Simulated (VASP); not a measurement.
**Geometry relaxation of Cd4TeO3 (part 3 of 4)**

Continued. System: Cd4TeO3 (8 atoms in the cell). Method: Kohn-Sham DFT of a periodic cell, PBE, VASP PAW PBE potentials, recommended, no spin polarisation (VASP 6.6.1); cutoff 520 eV, 7×7×2 k-mesh, Gaussian smearing of 0.15 eV. The structure was built on a prototype by a generator; it need not be a known phase.

Geometry of the input (Å; fractional positions):
```
3.7812  0.0970  0.0083
-1.8066  3.3455  0.0245
0.0282  0.1121  13.0561
Cd 0.3253  0.6696  0.4651
Cd 0.3173  0.6925  0.8812
Cd 0.0185  0.0088  0.6823
Cd 0.0452  0.0166  0.2497
Te 0.0223  0.0630  0.0203
O  0.3239  0.6422  0.2827
O  0.3086  0.6365  0.7134
O  0.0118  0.0150  0.4861
```

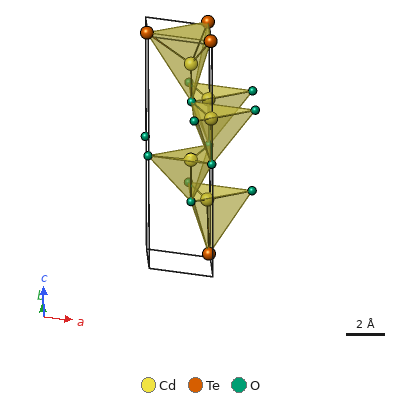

**Figure 1.** The starting structure (polyhedral view of the reduced cell, seen at an oblique angle; polyhedra are completed across the faces of the cell). An atom can appear more than once, as a periodic image.

## Parts of OUTCAR, continued
```
 -----------------------------------------------------------------------------------
      0.00876      2.30164      5.87498        -0.335729     -0.035494     -0.018556
     -0.08333      2.42028     11.23776        -0.030437      0.070175      0.338855
      0.02713      0.02148      8.58293         0.124485     -0.031577     -0.535738
      0.10525      0.04149      3.19492        -0.050464     -0.212937      0.155508
     -0.05773      0.19394      0.22695         0.014124     -0.107639     -0.104935
      0.03888      2.24257      3.61293         0.002764      0.231432     -0.096217
      0.00949      2.24150      9.08980        -0.126269      0.108345     -0.189114
      3.76349      0.02859      6.26041         0.401527     -0.022305      0.450196
 -----------------------------------------------------------------------------------
    total drift:                               -0.019294      0.021448      0.000598

  FREE ENERGIE OF THE ION-ELECTRON SYSTEM (eV)
  ---------------------------------------------------
  free  energy   TOTEN  =       -26.8851050902 eV

  energy  without entropy=      -26.8739207068  energy(sigma->0) =      -26.87951290

[... ionic steps 4 to 21 ...]

--------------------------------------- Ionic step       22  -------------------------------------------

 number of electron      72.0000038 magnetization

------------------------ aborting loop because EDIFF is reached ----------------------------------------

  FORCE on cell =-STRESS in cart. coord.  units (eV):
  Direction    XX          YY          ZZ          XY          YZ          ZX
  --------------------------------------------------------------------------------------
  -------------------------------------------------------------------------------------
  Total        0.0696184      0.1266304      0.0603935     -0.0071282      0.0021708     -0.0371270
  in kB        0.6749667      1.2277116      0.5855295     -0.0691100      0.0210467     -0.3599555
  external PRESSURE =       0.8294026 kB  Pullay stress =       0.0000000 kB

 VOLUME and BASIS-vectors are now :
 -----------------------------------------------------------------------------
  energy-cutoff  :      520.00
  volume of cell :      165.25
      direct lattice vectors                 reciprocal lattice vectors
     3.843124148  0.009031196  0.025475996     0.259858184  0.150017181 -0.000867420
    -1.918010898  3.322159606 -0.034367932    -0.000717313  0.300611874  0.001642215
     0.083803169 -0.070418165 12.926842224    -0.000514031  0.000503570  0.077364489

 POSITION                                       TOTAL-FORCE (eV/Angst)
 -----------------------------------------------------------------------------------
      0.06138      2.19197      5.94139         0.001086      0.006203     -0.038736
      0.01341      2.26756     11.41790         0.016891     -0.013740      0.015400
      3.89622     -0.03514      8.68485        -0.001784      0.033277      0.006181
     -1.82925      3.28988      3.20747        -0.012692      0.005958     -0.008983
      3.76212      0.13645      0.25325        -0.013541     -0.009845      0.016547
      0.08484      2.19399      3.66786         0.008490     -0.011848      0.002463
      0.05921      2.18007      9.24405        -0.020859      0.004419     -0.016923
      0.04945     -0.02158      6.41579         0.022410     -0.014424      0.024053
 -----------------------------------------------------------------------------------
    total drift:                               -0.007989      0.036298     -0.008670

  FREE ENERGIE OF THE ION-ELECTRON SYSTEM (eV)
  ---------------------------------------------------
  free  energy   TOTEN  =       -26.9806540321 eV

  energy  without entropy=      -26.9730322280  energy(sigma->0) =      -26.97684313

--------------------------------------- Ionic step       23  -------------------------------------------

 number of electron      72.0000037 magnetization

------------------------ aborting loop because EDIFF is reached ----------------------------------------

  FORCE on cell =-STRESS in cart. coord.  units (eV):
  Direction    XX          YY          ZZ          XY          YZ          ZX
  --------------------------------------------------------------------------------------
  -------------------------------------------------------------------------------------
  Total        0.1097640      0.1661187      0.0825603      0.0013871     -0.0118950     -0.0323495
  in kB        1.0649796      1.6117582      0.8010373      0.0134580     -0.1154103     -0.3138693
  external PRESSURE =       1.1592584 kB  Pullay stress =       0.0000000 kB

 VOLUME and BASIS-vectors are now :
 -----------------------------------------------------------------------------
  energy-cutoff  :      520.00
  volume of cell :      165.13
      direct lattice vectors                 reciprocal lattice vectors
     3.842110747  0.009185848  0.025519606     0.259920844  0.150074684 -0.000910312
    -1.917373864  3.320579619 -0.033501757    -0.000729411  0.300746825  0.001562052
     0.083919371 -0.066935259 12.926446996    -0.000515030  0.000483172  0.077366624

 POSITION                                       TOTAL-FORCE (eV/Angst)
 -----------------------------------------------------------------------------------
      0.06260      2.19260      5.94155        -0.001366      0.003900     -0.038962
      0.01433      2.26943     11.41835         0.013466     -0.014046      0.015522
      3.89449     -0.03109      8.68554         0.002068      0.030340     -0.004338
     -1.82926      3.28898      3.20638        -0.010054      0.004602     -0.003562
      3.76053      0.13509      0.25340        -0.008330     -0.004650      0.021660
      0.08485      2.19381      3.66796         0.005856     -0.012367      0.001835
      0.05922      2.18283      9.24521        -0.023919      0.002376     -0.020004
      0.05003     -0.02067      6.41605         0.022279     -0.010155      0.027850
 -----------------------------------------------------------------------------------
    total drift:                               -0.001917      0.031921     -0.002895

  FREE ENERGIE OF THE ION-ELECTRON SYSTEM (eV)
  ---------------------------------------------------
  free  energy   TOTEN  =       -26.9807063680 eV

  energy  without entropy=      -26.9731072466  energy(sigma->0) =      -26.97690681

--------------------------------------- Ionic step       24  -------------------------------------------

 number of electron      72.0000033 magnetization

 Free energy of the ion-electron system (eV)
  ---------------------------------------------------
  ext. energy  EPLUGINS =         0.00000000
  ---------------------------------------------------
  free energy    TOTEN  =       -26.98140075 eV

  energy without entropy =      -26.97402869  energy(sigma->0) =      -26.97771472

 E-fermi :   2.4069     XC(G=0):  -9.6370

 val. band max:        2.2371431164   @ k =   0.2857   0.0000   0.0000
 cond. band min:       2.4982520286   @ k =   0.1429  -0.0000   0.5000
 fundamental gap:      0.2611089122
 Fermi energy:         2.4069124187

 k-point     1 :       0.0000    0.0000    0.0000
  band No.  band energies     occupation
      1     -15.8071      2.00000
      2     -15.5183      2.00000
      3     -15.3638      2.00000
      4      -9.6114      2.00000
      5      -6.4816      2.00000
      6      -6.4524      2.00000
      7      -6.4479      2.00000
      8      -6.3367      2.00000
      9      -6.3299      2.00000
     10      -6.1328      2.00000
     11      -6.1275      2.00000
     12      -5.9552      2.00000
     13      -5.9493      2.00000
     14      -5.9115      2.00000
     15      -5.9060      2.00000
     16      -5.8978      2.00000
     17      -5.8254      2.00000
     18      -5.6280      2.00000
     19      -5.6262      2.00000
     20      -5.4584      2.00000
     21      -5.4560      2.00000
     22      -5.2779      2.00000
     23      -5.2212      2.00000
     24      -5.2185      2.00000
     25      -3.1423      2.00000
     26      -1.7001      2.00000
     27      -1.4107      2.00000
     28       0.0161      2.00000
     29       0.0343      2.00000
     30       0.3348      2.00000
     31       0.3458      2.00000
     32       0.3766      2.00000
     33       0.5629      2.00000
     34       0.6146      2.00000
     35       0.6251      2.00000
     36       2.7611      0.00084
     37       3.1093      0.00000
     38       3.1238      0.00000
     39       3.3818      0.00000
     40       5.4988      0.00000
     41       7.5702      0.00000
     42       7.6380      0.00000
     43       9.2038      0.00000

 k-point     2 :       0.1429    0.0000    0.0000
  band No.  band energies     occupation
      1     -15.7827      2.00000
      2     -15.4895      2.00000
      3     -15.3459      2.00000
      4      -9.4614      2.00000
      5      -6.4813      2.00000
      6      -6.4198      2.00000
      7      -6.4186      2.00000
      8      -6.3344      2.00000
      9      -6.3131      2.00000
     10      -6.1049      2.00000
     11      -6.0676      2.00000
     12      -5.9552      2.00000
     13      -5.9020      2.00000
     14      -5.8880      2.00000
     15      -5.8590      2.00000
     16      -5.8457      2.00000
     17      -5.7809      2.00000
     18      -5.6321      2.00000
     19      -5.6289      2.00000
     20      -5.5059      2.00000
     21      -5.4499      2.00000
     22      -5.2938      2.00000
     23      -5.2186      2.00000
     24      -5.1456      2.00000
     25      -2.9480      2.00000
     26      -1.7208      2.00000
     27      -1.4144      2.00000
     28      -0.5802      2.00000
     29      -0.1379      2.00000
     30      -0.1219      2.00000
     31      -0.0320      2.00000
     32       0.1745      2.00000
     33       0.4174      2.00000
     34       0.4859      2.00000
     35       1.4387      2.00000
     36       1.9365      1.99999
     37       2.8165      0.00011
     38       3.2619      0.00000
     39       3.7450      0.00000
     40       5.8534      0.00000
     41       7.5771      0.00000
     42       7.7170      0.00000
     43       8.5408      0.00000

 k-point     3 :       0.2857    0.0000    0.0000
  band No.  band energies     occupation
      1     -15.7284      2.00000
      2     -15.4234      2.00000
      3     -15.3076      2.00000
      4      -9.0958      2.00000
      5      -6.4706      2.00000
      6      -6.3978      2.00000
      7      -6.3872      2.00000
      8      -6.2599      2.00000
      9      -6.2500      2.00000
     10      -6.0186      2.00000
     11      -5.9391      2.00000
     12      -5.9109      2.00000
     13      -5.8191      2.00000
     14      -5.8016      2.00000
     15      -5.7668      2.00000
     16      -5.7140      2.00000
     17      -5.7011      2.00000
     18      -5.6078      2.00000
     19      -5.5985      2.00000
     20      -5.4959      2.00000
     21      -5.4082      2.00000
     22      -5.2865      2.00000
     23      -5.2139      2.00000
     24      -5.0571      2.00000
     25      -2.4831      2.00000
     26      -2.0373      2.00000
     27      -1.7736      2.00000
     28      -1.4450      2.00000
     29      -0.7119      2.00000
     30      -0.5241      2.00000
     31      -0.3867      2.00000
     32      -0.2029      2.00000
     33       0.0277      2.00000
     34       0.1621      2.00000
     35       0.3918      2.00000
     36       2.2371      1.89053
     37       2.8527      0.00003
     38       4.1467      0.00000
     39       4.3904      0.00000
     40       5.6966      0.00000
     41       6.5998      0.00000
     42       7.5655      0.00000
     43       7.7813      0.00000

 k-point     4 :       0.4286    0.0000    0.0000
  band No.  band energies     occupation
      1     -15.6856      2.00000
      2     -15.3678      2.00000
      3     -15.2799      2.00000
      4      -8.7735      2.00000
      5      -6.4785      2.00000
      6      -6.3878      2.00000
      7      -6.3628      2.00000
      8      -6.1796      2.00000
      9      -6.1672      2.00000
     10      -5.9729      2.00000
     11      -5.8698      2.00000
     12      -5.8555      2.00000
     13      -5.7714      2.00000
     14      -5.7427      2.00000
     15      -5.6203      2.00000
     16      -5.5757      2.00000
     17      -5.5731      2.00000
     18      -5.5434      2.00000
     19      -5.4830      2.00000
     20      -5.3495      2.00000
     21      -5.3379      2.00000
     22      -5.2706      2.00000
     23      -5.2031      2.00000
     24      -5.0492      2.00000
     25      -2.6152      2.00000
     26      -2.4472      2.00000
     27      -2.3251      2.00000
     28      -1.9671      2.00000
     29      -1.3808      2.00000
     30      -0.8538      2.00000
     31      -0.5078      2.00000
     32      -0.4571      2.00000
     33      -0.1036      2.00000
     34       0.0506      2.00000
     35       0.1986      2.00000
     36       1.8522      2.00000
     37       3.6661      0.00000
     38       4.2805      0.00000
     39       4.9454      0.00000
     40       5.6369      0.00000
     41       6.3476      0.00000
     42       6.7280      0.00000
     43       7.1703      0.00000

 k-point     5 :       0.0000    0.1429    0.0000
  band No.  band energies     occupation
      1     -15.7826      2.00000
      2     -15.4896      2.00000
      3     -15.3458      2.00000
      4      -9.4604      2.00000
      5      -6.4790      2.00000
      6      -6.4222      2.00000
      7      -6.4176      2.00000
      8      -6.3310      2.00000
      9      -6.3182      2.00000
     10      -6.1023      2.00000
     11      -6.0706      2.00000
     12      -5.9506      2.00000
     13      -5.9057      2.00000
     14      -5.8846      2.00000
     15      -5.8600      2.00000
     16      -5.8485      2.00000
     17      -5.7808      2.00000
     18      -5.6337      2.00000
     19      -5.6279      2.00000
     20      -5.5034      2.00000
     21      -5.4516      2.00000
     22      -5.2941      2.00000
     23      -5.2166      2.00000
     24      -5.1471      2.00000
     25      -2.9477      2.00000
     26      -1.7203      2.00000
     27      -1.4129      2.00000
     28      -0.5672      2.00000
     29      -0.1457      2.00000
     30      -0.1232      2.00000
     31      -0.0168      2.00000
     32       0.1649      2.00000
     33       0.4190      2.00000
     34       0.4771      2.00000
     35       1.4476      2.00000
     36       1.9472      1.99999
     37       2.7977      0.00023
     38       3.2622      0.00000
     39       3.7413      0.00000
     40       5.8534      0.00000
     41       7.6119      0.00000
     42       7.6891      0.00000
     43       8.5365      0.00000

 [... the levels of 18 k-points are left out ...]

 k-point    24 :      -0.2857    0.4286    0.0000
  band No.  band energies     occupation
      1     -15.6954      2.00000
      2     -15.3814      2.00000
      3     -15.2850      2.00000
      4      -8.8405      2.00000
      5      -6.4506      2.00000
      6      -6.4170      2.00000
      7      -6.3636      2.00000
      8      -6.2463      2.00000
      9      -6.1409      2.00000
     10      -5.9552      2.00000
     11      -5.8805      2.00000
     12      -5.8565      2.00000
     13      -5.8018      2.00000
     14      -5.7744      2.00000
     15      -5.6964      2.00000
     16      -5.6633      2.00000
     17      -5.5892      2.00000
     18      -5.5641      2.00000
     19      -5.5053      2.00000
     20      -5.4139      2.00000
     21      -5.3399      2.00000
     22      -5.2525      2.00000
     23      -5.2082      2.00000
     24      -5.0104      2.00000
     25      -2.3565      2.00000
     26      -2.2016      2.00000
     27      -2.0523      2.00000
     28      -1.7791      2.00000
     29      -1.2134      2.00000
     30      -0.9669      2.00000
     31      -0.6946      2.00000
     32      -0.3945      2.00000
     33      -0.2330      2.00000
     34       0.0763      2.00000
     35       0.2811      2.00000
     36       1.1035      2.00000
     37       3.6828      0.00000
     38       4.5929      0.00000
     39       5.0090      0.00000
     40       5.6113      0.00000
     41       6.7513      0.00000
     42       7.1483      0.00000
     43       7.5947      0.00000

 [... further k-points ...]

------------------------ aborting loop because EDIFF is reached ----------------------------------------

  FORCE on cell =-STRESS in cart. coord.  units (eV):
  Direction    XX          YY          ZZ          XY          YZ          ZX
  --------------------------------------------------------------------------------------
  -------------------------------------------------------------------------------------
  Total       -0.0048973      0.0442335     -0.0258428      0.0217898     -0.0141281      0.0015092
  in kB       -0.0474374      0.4284661     -0.2503252      0.2110660     -0.1368512      0.0146186
  external PRESSURE =       0.0435679 kB  Pullay stress =       0.0000000 kB

 VOLUME and BASIS-vectors are now :
 -----------------------------------------------------------------------------
  energy-cutoff  :      520.00
  volume of cell :      165.40
      direct lattice vectors                 reciprocal lattice vectors
     3.843697026  0.009632701  0.024436956     0.259796173  0.149970809 -0.000916642
    -1.917788819  3.322017352 -0.031162790    -0.000762203  0.300594994  0.001396835
     0.080224534 -0.059908206 12.935852785    -0.000492614  0.000440833  0.077309625

 POSITION                                       TOTAL-FORCE (eV/Angst)
 -----------------------------------------------------------------------------------
      0.06375      2.19734      5.94343        -0.001814     -0.007184     -0.017162
      0.01410      2.27532     11.42962         0.000993     -0.016604      0.003339
      0.04810     -0.02929      8.66827        -0.000867      0.019840     -0.019239
     -1.83300      3.29202      3.20616         0.000641      0.004788      0.008829
      3.75990      0.13158      0.25447         0.008560     -0.008418      0.007522
      0.08430      2.19551      3.67101        -0.005097     -0.005810     -0.008111
      0.05456      2.19232      9.25369        -0.020086      0.009601      0.007127
      0.05122     -0.02000      6.42405         0.017670      0.003789      0.017696
 -----------------------------------------------------------------------------------
    total drift:                                0.008311      0.019204      0.007767

  FREE ENERGIE OF THE ION-ELECTRON SYSTEM (eV)
  ---------------------------------------------------
  free  energy   TOTEN  =       -26.9814007507 eV

  energy  without entropy=      -26.9740286932  energy(sigma->0) =      -26.97771472

 reached required accuracy - stopping structural energy minimisation
```

## CONTCAR
```
Cd4TeO3
   1.00000000000000
     3.8436970256958549    0.0096327008684798    0.0244369560340874
    -1.9177888188295400    3.3220173523462484   -0.0311627897499752
     0.0802245341605496   -0.0599082063013604   12.9358527851251761
  Cd              Te              O
     4     1     3
Direct
     0.3406523340439718    0.6687639910362644    0.4604212231384843
     0.3344179804411067    0.6999028805942119    0.8846154184741681
     0.0001572782405663    0.0032668425976827    0.6701039412917348
     0.0145624319942969    0.9954412750112985    0.2502214185339308
     0.9963071833533949    0.0370429354993118    0.0178784784280867
     0.3477980521532132    0.6650233881795763    0.2847309961607722
     0.3344749807313831    0.6718839966358899    0.7163384932062711
     0.0044185290420739    0.0029231904457618    0.4966066007665474

  0.00000000E+00  0.00000000E+00  0.00000000E+00
  0.00000000E+00  0.00000000E+00  0.00000000E+00
  0.00000000E+00  0.00000000E+00  0.00000000E+00
  0.00000000E+00  0.00000000E+00  0.00000000E+00
  0.00000000E+00  0.00000000E+00  0.00000000E+00
  0.00000000E+00  0.00000000E+00  0.00000000E+00
  0.00000000E+00  0.00000000E+00  0.00000000E+00
  0.00000000E+00  0.00000000E+00  0.00000000E+00
```

(Continued in part 4 of 4.)

Run time: the PBE cell relaxation behind this (8 atoms in its input) took 5.9 min of wall time on 4 MPI ranks of Intel Xeon Platinum 8559C (Emerald Rapids). Command: `mpirun -np 4 vasp_std > vasp.out`. The host was shared, so the time is rough.

Follow-up:

There is a warning in the output of the VASP run above:

```
You have a (more or less) 'small supercell' and for smaller cells
it is recommended to use the reciprocal-space projection scheme!
The real-space optimization is not efficient for small cells and it
is also less accurate ...
Therefore, set LREAL=.FALSE. in the INCAR file.
```

LREAL = Auto evaluates the projectors on a real-space grid. That approximation is meant to save time in large cells, and LREAL = .FALSE. avoids its error.

The run was repeated with this line in the INCAR, all else as before:

```
LREAL = .FALSE.
```

The warning no longer appears.

|  | first run | second run |
| --- | --- | --- |
| energy per atom, σ → 0 (eV) | -3.3722 | -3.3721 |
| relaxed volume per atom (Å³) | 20.68 | 20.67 |

Here the values hardly move, which could only be known by checking.

Both runs used VASP 6.6.1, the later one in a build with local bug fixes. The second took 21 min on one core of an Intel Xeon 6975P-C, on a shared host.
